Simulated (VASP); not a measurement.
# Geometry relaxation, with input and output: C (part 2 of 2)

The same run, continued: C (2 atoms in the cell); Kohn-Sham DFT of a periodic cell, PBE, VASP PAW PBE potentials, recommended, no spin polarisation (VASP 6.6.1); cutoff 350 eV, 14×14×14 k-mesh, Gaussian smearing of 0.02 eV. The structure derives from an entry of the Crystallography Open Database.

Geometry of the input (Å; fractional positions):
```
-0.0000  1.7731  1.7731
1.7731  0.0000  1.7731
1.7731  1.7731  -0.0000
C  0.0000  -0.0000  1.0000
C  0.2500  0.2500  0.2500
```

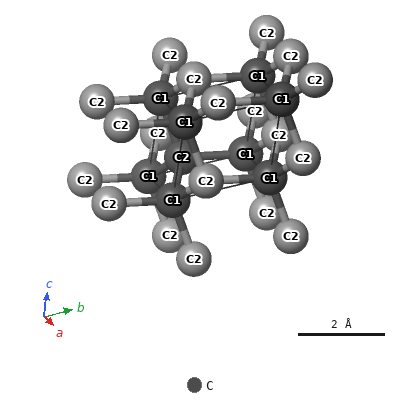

Figure 1. The geometry at step 1, counting from 0 (ball-and-stick view of the cell of the calculation, seen slightly off an axis; neighbours outside the cell are drawn fainter; atoms are numbered from 1 in the order of the input).

### Parts of OUTCAR, continued
```
   k-points           NKPTS =    104   k-points in BZ     NKDIM =    104   number of bands    NBANDS=      8
   number of dos      NEDOS =    301   number of ions     NIONS =      2
   total plane-waves  NPLWV =   4096
   dimension x,y,z NGX =    16 NGY =   16 NGZ =   16
   dimension x,y,z NGXF=    32 NGYF=   32 NGZF=   32
   ions per type =               2
   NGX,Y,Z   is equivalent  to a cutoff of  10.61, 10.61, 10.61 a.u.
   NGXF,Y,Z  is equivalent  to a cutoff of  21.22, 21.22, 21.22 a.u.
 SYSTEM =  unknown system
   PREC   = accura    normal or accurate (medium, high low for compatibility)
   ISTART =      0    job   : 0-new  1-cont  2-samecut
   ICHARG =      2    charge: 1-file 2-atom 10-const
   ISPIN  =      1    spin polarized calculation?
   LNONCOLLINEAR =      F non collinear calculations
   LSORBIT =      F    spin-orbit coupling
   LASPH  =      T    aspherical Exc in radial PAW
   ENCUT  =  350.0 eV  25.72 Ry    5.07 a.u.   3.83  3.83  3.83*2*pi/ulx,y,z
   NELM   =     60;   NELMIN=  2; NELMDL= -5     # of ELM steps
   EDIFF  = 0.1E-06   stopping-criterion for ELM
   LREAL  =      F    real-space projection
   EDIFFG = -.2E-02   stopping-criterion for IOM
   NSW    =     80    number of steps for IOM
   IBRION =      2    ionic relax: 0-MD 1-quasi-New 2-CG
   NFREE  =      1    steps in history (QN), initial steepest desc. (CG)
   ISIF   =      3    stress and relaxation
   ISYM   =      2    0-nonsym 1-usesym 2-fastsym
   POTIM  = 0.5000    time-step for ionic-motion
   TEBEG  =    0.0;   TEEND  =   0.0 temperature during run
   PSTRESS=    0.0 pullay stress
   NELECT =       8.0000    total number of electrons
   NUPDOWN=      -1.0000    fix difference up-down
   EMIN   =  10.00;   EMAX   =-10.00  energy-range for DOS
   EFERMI =   0.00;   METHOD = LEGACY
   ISMEAR =     0;   SIGMA  =   0.02  broadening in eV -4-tet -1-fermi 0-gaus
   EFERMI_NEDOS =   21; number of points for ismear=-14 and -15
   IALGO  =     68    algorithm
   IMIX   =      4    mixing-type and parameters
     AMIX     =   0.40;   BMIX     =  1.00
     AMIX_MAG =   1.60;   BMIX_MAG =  1.00
  volume/ion in A,a.u.               =       5.57        37.62
  Fermi-wavevector in a.u.,A,eV,Ry     =   1.465620  2.769621 29.225897  2.148043
  Thomas-Fermi vector in A             =   2.581455
   LORBIT       =      0    0 simple, 1 ext, 2 COOP (PROOUT), +10 PAW based schemes
   GGA     = PE    functional components
   LHFCALC =     F    Hartree Fock is set to
   AEXX    =    0.0000 exact exchange contribution
   IVDW    =     0    specifies the selected vdW correction
   LEPSILON=     F    determine dielectric tensor
   LRPA    =     F    only Hartree local field effects (RPA)
 conjugate gradient relaxation of ions
 non-spin polarized calculation
 RMM-DIIS sequential band-by-band and
 Gauss-broadening in eV      SIGMA  =   0.02
  energy-cutoff  :      350.00
  volume of cell :       11.15
 maximum number of plane-waves:       174
   NGX =  7   NGY =  7   NGZ =  7

--------------------------------------- Ionic step        1  -------------------------------------------

 number of electron       7.9999997 magnetization

 Free energy of the ion-electron system (eV)
  ---------------------------------------------------
  ext. energy  EPLUGINS =         0.00000000
  ---------------------------------------------------
  free energy    TOTEN  =       -18.21405836 eV

  energy without entropy =      -18.21405836  energy(sigma->0) =      -18.21405836

------------------------ aborting loop because EDIFF is reached ----------------------------------------

  FORCE on cell =-STRESS in cart. coord.  units (eV):
  Direction    XX          YY          ZZ          XY          YZ          ZX
  --------------------------------------------------------------------------------------
  -------------------------------------------------------------------------------------
  Total       -0.0498042     -0.0498042     -0.0498042      0.0000000     -0.0000000     -0.0000000
  in kB       -7.1569302     -7.1569302     -7.1569302      0.0000000     -0.0000000     -0.0000000
  external PRESSURE =      -7.1569302 kB  Pullay stress =       0.0000000 kB

 VOLUME and BASIS-vectors are now :
 -----------------------------------------------------------------------------
  energy-cutoff  :      350.00
  volume of cell :       11.15
      direct lattice vectors                 reciprocal lattice vectors
     0.000000000  1.773127749  1.773127749    -0.281987578  0.281987578  0.281987578
     1.773127749  0.000000000  1.773127749     0.281987578 -0.281987578  0.281987578
     1.773127749  1.773127749  0.000000000     0.281987578  0.281987578 -0.281987578

 POSITION                                       TOTAL-FORCE (eV/Angst)
 -----------------------------------------------------------------------------------
      0.00000      0.00000      0.00000        -0.000000      0.000000      0.000000
      0.88656      0.88656      0.88656         0.000000     -0.000000     -0.000000
 -----------------------------------------------------------------------------------
    total drift:                                0.000000      0.000000      0.000000

  FREE ENERGIE OF THE ION-ELECTRON SYSTEM (eV)
  ---------------------------------------------------
  free  energy   TOTEN  =       -18.2140583554 eV

  energy  without entropy=      -18.2140583554  energy(sigma->0) =      -18.21405836

--------------------------------------- Ionic step        2  -------------------------------------------

 number of electron       7.9999997 magnetization

------------------------ aborting loop because EDIFF is reached ----------------------------------------

  FORCE on cell =-STRESS in cart. coord.  units (eV):
  Direction    XX          YY          ZZ          XY          YZ          ZX
  --------------------------------------------------------------------------------------
  -------------------------------------------------------------------------------------
  Total        0.0806062      0.0806062      0.0806062      0.0000000      0.0000000      0.0000000
  in kB       11.6250581     11.6250581     11.6250581      0.0000000      0.0000000      0.0000000
  external PRESSURE =      11.6250581 kB  Pullay stress =       0.0000000 kB

 VOLUME and BASIS-vectors are now :
 -----------------------------------------------------------------------------
  energy-cutoff  :      350.00
  volume of cell :       11.11
      direct lattice vectors                 reciprocal lattice vectors
    -0.000000000  1.770997612  1.770997612    -0.282326750  0.282326750  0.282326750
     1.770997612  0.000000000  1.770997612     0.282326750 -0.282326750  0.282326750
     1.770997612  1.770997612 -0.000000000     0.282326750  0.282326750 -0.282326750

 POSITION                                       TOTAL-FORCE (eV/Angst)
 -----------------------------------------------------------------------------------
      1.77100      1.77100     -0.00000         0.000000     -0.000000      0.000000
      0.88550      0.88550      0.88550        -0.000000      0.000000     -0.000000
 -----------------------------------------------------------------------------------
    total drift:                                0.000000      0.000000      0.000000

  FREE ENERGIE OF THE ION-ELECTRON SYSTEM (eV)
  ---------------------------------------------------
  free  energy   TOTEN  =       -18.2140036406 eV

  energy  without entropy=      -18.2140036406  energy(sigma->0) =      -18.21400364

--------------------------------------- Ionic step        3  -------------------------------------------

 number of electron       7.9999997 magnetization

 Free energy of the ion-electron system (eV)
  ---------------------------------------------------
  ext. energy  EPLUGINS =         0.00000000
  ---------------------------------------------------
  free energy    TOTEN  =       -18.21409264 eV

  energy without entropy =      -18.21409264  energy(sigma->0) =      -18.21409264

 E-fermi :  10.0851     XC(G=0): -13.3459

 val. band max:       10.0029318390   @ k =   0.0000   0.0000   0.0000
 cond. band min:      14.1845361020   @ k =   0.3571   0.3571   0.0000
 fundamental gap:      4.1816042630
 Fermi energy:        10.0850947611

 k-point     1 :       0.0000    0.0000    0.0000
  band No.  band energies     occupation
      1     -11.7393      2.00000
      2      10.0029      2.00000
      3      10.0029      2.00000
      4      10.0029      2.00000
      5      15.6726      0.00000
      6      15.6726      0.00000
      7      15.6726      0.00000
      8      23.7321      0.00000

 k-point     2 :       0.0714    0.0000    0.0000
  band No.  band energies     occupation
      1     -11.5962      2.00000
      2       9.0541      2.00000
      3       9.7552      2.00000
      4       9.7552      2.00000
      5      15.9991      0.00000
      6      15.9991      0.00000
      7      16.2461      0.00000
      8      23.8519      0.00000

 k-point     3 :       0.1429    0.0000    0.0000
  band No.  band energies     occupation
      1     -11.1680      2.00000
      2       6.9845      2.00000
      3       9.1792      2.00000
      4       9.1792      2.00000
      5      16.7642      0.00000
      6      16.7642      0.00000
      7      17.2414      0.00000
      8      24.2030      0.00000

 k-point     4 :       0.2143    0.0000    0.0000
  band No.  band energies     occupation
      1     -10.4591      2.00000
      2       4.5662      2.00000
      3       8.5351      2.00000
      4       8.5351      2.00000
      5      17.6054      0.00000
      6      17.6054      0.00000
      7      18.0505      0.00000
      8      24.7454      0.00000

 k-point     5 :       0.2857    0.0000    0.0000
  band No.  band energies     occupation
      1      -9.4780      2.00000
      2       2.0945      2.00000
      3       7.9582      2.00000
      4       7.9582      2.00000
      5      18.2009      0.00000
      6      18.2009      0.00000
      7      18.5610      0.00000
      8      25.3270      0.00000

 [... the levels of 18 k-points are left out ...]

 k-point    24 :       0.2857    0.1429    0.0000
  band No.  band energies     occupation
      1      -9.6609      2.00000
      2       3.9016      2.00000
      3       6.6292      2.00000
      4       7.3858      2.00000
      5      16.0150      0.00000
      6      20.2092      0.00000
      7      20.2718      0.00000
      8      22.6240      0.00000

 [... further k-points ...]

------------------------ aborting loop because EDIFF is reached ----------------------------------------

  FORCE on cell =-STRESS in cart. coord.  units (eV):
  Direction    XX          YY          ZZ          XY          YZ          ZX
  --------------------------------------------------------------------------------------
  -------------------------------------------------------------------------------------
  Total        0.0001657      0.0001657      0.0001657     -0.0000000     -0.0000000      0.0000000
  in kB        0.0238489      0.0238489      0.0238489     -0.0000000     -0.0000000      0.0000000
  external PRESSURE =       0.0238489 kB  Pullay stress =       0.0000000 kB

 VOLUME and BASIS-vectors are now :
 -----------------------------------------------------------------------------
  energy-cutoff  :      350.00
  volume of cell :       11.13
      direct lattice vectors                 reciprocal lattice vectors
    -0.000000000  1.772309153  1.772309153    -0.282117823  0.282117823  0.282117823
     1.772309153  0.000000000  1.772309153     0.282117823 -0.282117823  0.282117823
     1.772309153  1.772309153 -0.000000000     0.282117823  0.282117823 -0.282117823

 POSITION                                       TOTAL-FORCE (eV/Angst)
 -----------------------------------------------------------------------------------
      0.00000      0.00000      0.00000        -0.000000     -0.000000      0.000000
      0.88615      0.88615      0.88615         0.000000      0.000000     -0.000000
 -----------------------------------------------------------------------------------
    total drift:                                0.000000      0.000000      0.000000

  FREE ENERGIE OF THE ION-ELECTRON SYSTEM (eV)
  ---------------------------------------------------
  free  energy   TOTEN  =       -18.2140926397 eV

  energy  without entropy=      -18.2140926397  energy(sigma->0) =      -18.21409264

 reached required accuracy - stopping structural energy minimisation
```

### CONTCAR
```
C
   1.00000000000000
    -0.0000000000000000    1.7723091528390456    1.7723091528390456
     1.7723091528390456    0.0000000000000000    1.7723091528390456
     1.7723091528390456    1.7723091528390456   -0.0000000000000000
  C
     2
Direct
     0.0000000000000000    0.0000000000000000    0.0000000000000000
     0.2500000000000000    0.2500000000000000    0.2500000000000000

  0.00000000E+00  0.00000000E+00  0.00000000E+00
  0.00000000E+00  0.00000000E+00  0.00000000E+00
```

### Trajectory as extended XYZ (Å, eV, eV/Å), 3 frames, from step=0 to step=2
```
2
Lattice="0.0000 1.7731 1.7731 1.7731 0.0000 1.7731 1.7731 1.7731 0.0000" Properties=species:S:1:pos:R:3:forces:R:3 step=0 energy=-18.21406
C     0.0000    0.0000    0.0000    0.0000   0.0000   0.0000
C     0.8866    0.8866    0.8866    0.0000   0.0000   0.0000
2
Lattice="-0.0000 1.7710 1.7710 1.7710 0.0000 1.7710 1.7710 1.7710 -0.0000" Properties=species:S:1:pos:R:3:forces:R:3 step=1 energy=-18.21400
C     1.7710    1.7710    0.0000    0.0000   0.0000   0.0000
C     0.8855    0.8855    0.8855    0.0000   0.0000   0.0000
2
Lattice="-0.0000 1.7723 1.7723 1.7723 0.0000 1.7723 1.7723 1.7723 -0.0000" Properties=species:S:1:pos:R:3:forces:R:3 step=2 energy=-18.21409
C     0.0000    0.0000    0.0000    0.0000   0.0000   0.0000
C     0.8862    0.8862    0.8862    0.0000   0.0000   0.0000
```

Cost: the PBE cell relaxation behind this (2 atoms in its input) took 3.9 s (wall time) on one MPI rank of Intel Xeon 6975P-C (Granite Rapids). Command: `mpirun -np 1 vasp_std > vasp.out`. The host was shared with other jobs.

Checking the settings:

There is a fault in the input of the VASP run above. ENCUT = 350 eV lies below the default cutoff (ENMAX) of the C potential. An incomplete basis shows most in the stress, where it acts as a false pressure (Pulay stress), and so also in a relaxed cell. The usual choice for stresses is about 1.3 times the largest ENMAX.

The run was repeated with this line in the INCAR, all else as before:

```
ENCUT = 520
```

|  | first run | second run |
| --- | --- | --- |
| relaxed volume per atom (Å³) | 5.57 | 5.71 |
| relaxed length of the first cell vector (Å) | 2.506 | 2.527 |
| gap on the k mesh (eV) | 4.18 | 4.12 |

With the change the relaxed volume per atom grows by 0.14 Å³ (2.5 %) and the gap falls by 0.06 eV. As far as this setting goes, the second run's values are the better ones. The other settings and the input cell are as before, and weren't tested. The table's cell vectors are those of the input file, which needn't be the axes named or drawn above.

Both runs used VASP 6.6.1, the later one in a build with local bug fixes that don't change this comparison. The second took 12 s on one core of an Intel Xeon Platinum 8375C, on a shared host.
